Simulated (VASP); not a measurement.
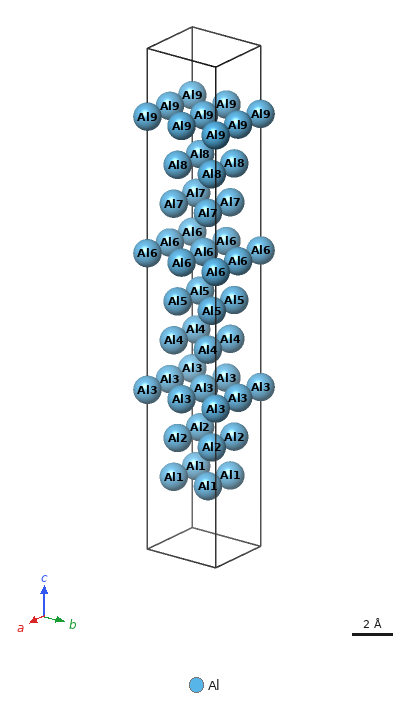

The structure (spheres-only view of the 2 × 2 repeat of the cell, with the vacuum cut short, seen slightly off an axis; atoms are numbered from 1 in the order of the input).

Workfunction calculation, with input and output: Al (part 1 of 2)

Al (slab, 9 atoms in the cell), computed with Kohn-Sham DFT of a periodic cell, PBE, VASP PAW PBE potentials, recommended, no spin polarisation (VASP 6.6.1).

## OSZICAR
```
N       E                     dE             d eps       ncg     rms          rms(c)
DAV:   1     0.701866002415E+02    0.70187E+02   -0.90638E+03  1080   0.111E+03
DAV:   2    -0.277172498518E+02   -0.97904E+02   -0.94264E+02  1442   0.163E+02
DAV:   3    -0.335230573855E+02   -0.58058E+01   -0.54898E+01  1602   0.351E+01
DAV:   4    -0.338027596043E+02   -0.27970E+00   -0.24293E+00  1726   0.742E+00
DAV:   5    -0.338258277841E+02   -0.23068E-01   -0.21248E-01  1678   0.130E+00    0.412E+00
DAV:   6    -0.359347281638E+02   -0.21089E+01   -0.33277E+01  1510   0.207E+01    0.448E+00
DAV:   7    -0.330811323021E+02    0.28536E+01   -0.28816E+01  1622   0.203E+01    0.230E+00
DAV:   8    -0.331052059291E+02   -0.24074E-01   -0.32311E+00  1336   0.665E+00    0.952E-01
DAV:   9    -0.330306455294E+02    0.74560E-01   -0.44570E-01  1398   0.304E+00    0.408E-01
DAV:  10    -0.330298247637E+02    0.82077E-03   -0.43664E-02  1482   0.104E+00    0.300E-01
DAV:  11    -0.330286493029E+02    0.11755E-02   -0.37712E-03  1422   0.337E-01    0.152E-01
DAV:  12    -0.330274384220E+02    0.12109E-02   -0.19656E-03  1466   0.169E-01    0.110E-01
DAV:  13    -0.330267031483E+02    0.73527E-03   -0.12499E-03  1382   0.149E-01    0.413E-02
DAV:  14    -0.330263865991E+02    0.31655E-03   -0.32778E-04  1390   0.786E-02    0.223E-02
DAV:  15    -0.330264111556E+02   -0.24556E-04   -0.11307E-04  1308   0.431E-02    0.160E-02
DAV:  16    -0.330265374844E+02   -0.12633E-03   -0.12021E-04  1248   0.437E-02    0.243E-02
DAV:  17    -0.330265320541E+02    0.54303E-05   -0.24235E-05  1418   0.205E-02    0.777E-03
DAV:  18    -0.330267798101E+02   -0.24776E-03   -0.22619E-05  1262   0.183E-02    0.143E-02
DAV:  19    -0.330267917861E+02   -0.11976E-04   -0.55391E-06  1000   0.903E-03    0.696E-03
DAV:  20    -0.330268414564E+02   -0.49670E-04   -0.72175E-06   902   0.776E-03    0.387E-03
DAV:  21    -0.330268504012E+02   -0.89447E-05   -0.65068E-07   812   0.355E-03    0.147E-03
DAV:  22    -0.330268524812E+02   -0.20800E-05   -0.15812E-07   712   0.184E-03    0.237E-04
DAV:  23    -0.330268530381E+02   -0.55691E-06   -0.59466E-08   706   0.119E-03
   1 F= -.33026853E+02 E0= -.33020652E+02  d E =-.124016E-01
```

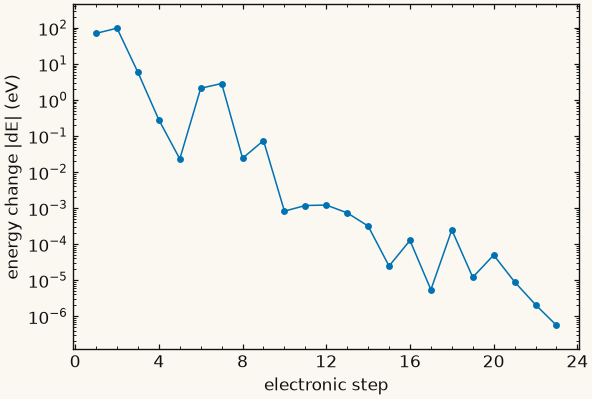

Convergence of the self-consistent field: energy change |dE| against the electronic step. It takes 23 electronic steps. The density is held fixed in the first few steps, and dE rises again when its update begins.

## Parts of OUTCAR
```
SYSTEM = Al
   PREC = Accurate
   ENCUT = 520
   EDIFF = 1E-6
   ISMEAR = 0
   LREAL = .False.
   LASPH = .True.
   NELM = 80
   ISIF = 2
   GGA = PE

 ion  position               nearest neighbor table
   1  0.333  0.333  0.214-   2 2.86   2 2.86   2 2.86
   2  0.667  0.667  0.286-   1 2.86   3 2.86   1 2.86   3 2.86   3 2.86   1 2.86
   3  0.000  0.000  0.357-   4 2.86   2 2.86   4 2.86   2 2.86   4 2.86   2 2.86
   4  0.333  0.333  0.429-   5 2.86   3 2.86   5 2.86   3 2.86   3 2.86   5 2.86
   5  0.667  0.667  0.500-   4 2.86   6 2.86   4 2.86   6 2.86   6 2.86   4 2.86
   6  0.000  0.000  0.571-   7 2.86   5 2.86   7 2.86   5 2.86   7 2.86   5 2.86
   7  0.333  0.333  0.643-   8 2.86   6 2.86   8 2.86   6 2.86   6 2.86   8 2.86
   8  0.667  0.667  0.714-   7 2.86   9 2.86   7 2.86   9 2.86   9 2.86   7 2.86
   9  0.000  0.000  0.786-   8 2.86   8 2.86   8 2.86

  LATTYP: Found a hexagonal cell.
 ALAT       =     2.8609540366
 C/A-ratio  =    11.4254451817

  Lattice vectors:

 A1 = (  -1.4304770183,  -2.4776588748,   0.0000000000)
 A2 = (   2.8609540367,   0.0000000000,   0.0000000000)
 A3 = (   0.0000000000,   0.0000000000,  32.6876735131)

Analysis of symmetry for initial positions (statically):
=====================================================================
 Subroutine PRICEL returns:
 Original cell was already a primitive cell.

 Routine SETGRP: Setting up the symmetry group for a
 hexagonal supercell.

 Subroutine GETGRP returns: Found 12 space group operations
 (whereof  6 operations were pure point group operations)
 out of a pool of 24 trial point group operations.

The static configuration has the point symmetry C_3v.
 The point group associated with its full space group is D_3d.

Analysis of symmetry for dynamics (positions and initial velocities):
=====================================================================
 Subroutine PRICEL returns:
 Original cell was already a primitive cell.

 Routine SETGRP: Setting up the symmetry group for a
 hexagonal supercell.

 Subroutine GETGRP returns: Found 12 space group operations
 (whereof  6 operations were pure point group operations)
 out of a pool of 24 trial point group operations.

The dynamic configuration has the point symmetry C_3v.
 The point group associated with its full space group is D_3d.

 Subroutine INISYM returns: Found 12 space group operations
 (whereof  6 operations are pure point group operations),
 and found     1 'primitive' translations

----------------------------------------------------------------------------------------

                                     Primitive cell

  volume of cell :     231.7055

  direct lattice vectors                    reciprocal lattice vectors
     2.860954037  0.000000000  0.000000000     0.349533752 -0.201803406  0.000000000
     1.430477018  2.477658875  0.000000000     0.000000000  0.403606812  0.000000000
     0.000000000  0.000000000 32.687673513     0.000000000  0.000000000  0.030592572

  length of vectors
     2.860954037  2.860954037 32.687673513     0.403606812  0.403606812  0.030592572

  position of ions in fractional coordinates (direct lattice)
     0.333333333  0.333333333  0.214148003
     0.666666667  0.666666667  0.285611002
     0.000000000  0.000000000  0.357074001
     0.333333333  0.333333333  0.428537001
     0.666666667  0.666666667  0.500000000
     0.000000000  0.000000000  0.571462999
     0.333333333  0.333333333  0.642925999
     0.666666667  0.666666667  0.714388998
     0.000000000  0.000000000  0.785851997

  ion indices of the primitive-cell ions
   primitive index   ion index
                 1           1
                 2           2
                 3           3
                 4           4
                 5           5
                 6           6
                 7           7
                 8           8
                 9           9

----------------------------------------------------------------------------------------

 KPOINTS: Automatic mesh

Automatic generation of k-mesh.
 Grid dimensions read from file:
 generate k-points for:   16   16    1

 Generating k-lattice:

  Cartesian coordinates                     Fractional coordinates (reciprocal lattice)
     0.021845860 -0.012612713  0.000000000     0.062500000  0.000000000  0.000000000
     0.000000000  0.025225426  0.000000000     0.000000000  0.062500000  0.000000000
     0.000000000  0.000000000  0.030592572     0.000000000  0.000000000  1.000000000

  Length of vectors
     0.025225426  0.025225426  0.030592572

  Shift w.r.t. Gamma in fractional coordinates (k-lattice)
     0.000000000  0.000000000  0.000000000

 Subroutine IBZKPT returns following result:
 ===========================================

 Found     30 irreducible k-points:

 Following reciprocal coordinates:
            Coordinates               Weight
  0.000000  0.000000  0.000000      1.000000
  0.062500  0.000000  0.000000      6.000000
  0.125000  0.000000  0.000000      6.000000
  0.187500  0.000000  0.000000      6.000000
  0.250000  0.000000  0.000000      6.000000
  0.312500  0.000000  0.000000      6.000000
  0.375000  0.000000  0.000000      6.000000
  0.437500  0.000000  0.000000      6.000000
  0.500000  0.000000  0.000000      3.000000
  0.125000  0.062500  0.000000      6.000000
  0.187500  0.062500  0.000000     12.000000
  0.250000  0.062500  0.000000     12.000000
  0.312500  0.062500  0.000000     12.000000
  0.375000  0.062500  0.000000     12.000000
  0.437500  0.062500  0.000000     12.000000
  0.500000  0.062500  0.000000     12.000000
  0.250000  0.125000  0.000000      6.000000
  0.312500  0.125000  0.000000     12.000000
  0.375000  0.125000  0.000000     12.000000
  0.437500  0.125000  0.000000     12.000000
  0.500000  0.125000  0.000000     12.000000
 -0.437500  0.125000  0.000000      6.000000
  0.375000  0.187500  0.000000      6.000000
  0.437500  0.187500  0.000000     12.000000
 [... further k-points ...]
   k-points           NKPTS =     30   k-points in BZ     NKDIM =     30   number of bands    NBANDS=     18
   number of dos      NEDOS =    301   number of ions     NIONS =      9
   total plane-waves  NPLWV = 144000
   dimension x,y,z NGX =    24 NGY =   24 NGZ =  250
   dimension x,y,z NGXF=    48 NGYF=   48 NGZF=  500
   ions per type =               9
   NGX,Y,Z   is equivalent  to a cutoff of  13.95, 13.95, 12.71 a.u.
   NGXF,Y,Z  is equivalent  to a cutoff of  27.89, 27.89, 25.43 a.u.
 SYSTEM =  Al
   PREC   = accura    normal or accurate (medium, high low for compatibility)
   ISTART =      0    job   : 0-new  1-cont  2-samecut
   ICHARG =      2    charge: 1-file 2-atom 10-const
   ISPIN  =      1    spin polarized calculation?
   LNONCOLLINEAR =      F non collinear calculations
   LSORBIT =      F    spin-orbit coupling
   LASPH  =      T    aspherical Exc in radial PAW
   ENCUT  =  520.0 eV  38.22 Ry    6.18 a.u.   5.32  5.32 60.78*2*pi/ulx,y,z
   NELM   =     80;   NELMIN=  2; NELMDL= -5     # of ELM steps
   EDIFF  = 0.1E-05   stopping-criterion for ELM
   LREAL  =      F    real-space projection
   EDIFFG = 0.1E-04   stopping-criterion for IOM
   NSW    =      0    number of steps for IOM
   IBRION =     -1    ionic relax: 0-MD 1-quasi-New 2-CG
   NFREE  =      0    steps in history (QN), initial steepest desc. (CG)
   ISIF   =      2    stress and relaxation
   ISYM   =      2    0-nonsym 1-usesym 2-fastsym
   POTIM  = 0.5000    time-step for ionic-motion
   TEBEG  =    0.0;   TEEND  =   0.0 temperature during run
   PSTRESS=    0.0 pullay stress
   NELECT =      27.0000    total number of electrons
   NUPDOWN=      -1.0000    fix difference up-down
   EMIN   =  10.00;   EMAX   =-10.00  energy-range for DOS
   EFERMI =   0.00;   METHOD = LEGACY
   ISMEAR =     0;   SIGMA  =   0.10  broadening in eV -4-tet -1-fermi 0-gaus
   EFERMI_NEDOS =   21; number of points for ismear=-14 and -15
   IALGO  =     38    algorithm
   IMIX   =      4    mixing-type and parameters
     AMIX     =   0.40;   BMIX     =  1.00
     AMIX_MAG =   1.60;   BMIX_MAG =  1.00
  volume/ion in A,a.u.               =      25.75       173.74
  Fermi-wavevector in a.u.,A,eV,Ry     =   0.799621  1.511064  8.699470  0.639393
  Thomas-Fermi vector in A             =   1.906759
   LORBIT       =      0    0 simple, 1 ext, 2 COOP (PROOUT), +10 PAW based schemes
   GGA     = PE    functional components
   LHFCALC =     F    Hartree Fock is set to
   AEXX    =    0.0000 exact exchange contribution
   IVDW    =     0    specifies the selected vdW correction
   LEPSILON=     F    determine dielectric tensor
   LRPA    =     F    only Hartree local field effects (RPA)
 non-spin polarized calculation
 Gauss-broadening in eV      SIGMA  =   0.10
  energy-cutoff  :      520.00
  volume of cell :      231.71
 maximum number of plane-waves:      6289
 NGX is ok and might be reduce to    24
   NGX = 11   NGY = 11   NGZ =121

 number of electron      27.0000000 magnetization
```

The VASP run behind this took 2.4 min (wall time) on one MPI rank of Intel Xeon 6975P-C (Granite Rapids). The command was `mpirun -np 1 vasp_std > vasp.out`. The host was shared, so the time is rough.

Follow-up:

The output of the VASP run above holds a warning:

```
Your highest band is occupied at some k-points! Unless you are
performing a calculation for an insulator or semiconductor, without
unoccupied bands, you have included TOO FEW BANDS!! Please increase
the parameter NBANDS in file INCAR to ensure that the highest band
is unoccupied at all k-points. It is always recommended to include
a few unoccupied bands to accelerate the convergence of
molecular-dynamics runs (even for insulators or semiconductors),
since the presence of unoccupied bands improves wavefunction
prediction and helps to suppress 'band-crossings'.
```

With 18 bands the highest one wasn't always empty. A run without an empty band can't tell whether further states should be occupied, and if they should, its results are off.

So the calculation was run again with this line in the INCAR, and nothing else changed:

```
NBANDS = 26
```

The warning no longer appears.

|  | first run | second run |
| --- | --- | --- |
| energy per atom, σ → 0 (eV) | -3.6690 | -3.6690 |

Here the values hardly move, which could only be known by checking.

Both runs used VASP 6.6.1, the later one in a build with local bug fixes. The second took 222 s on one core of an Intel Xeon 6975P-C, on a shared host.
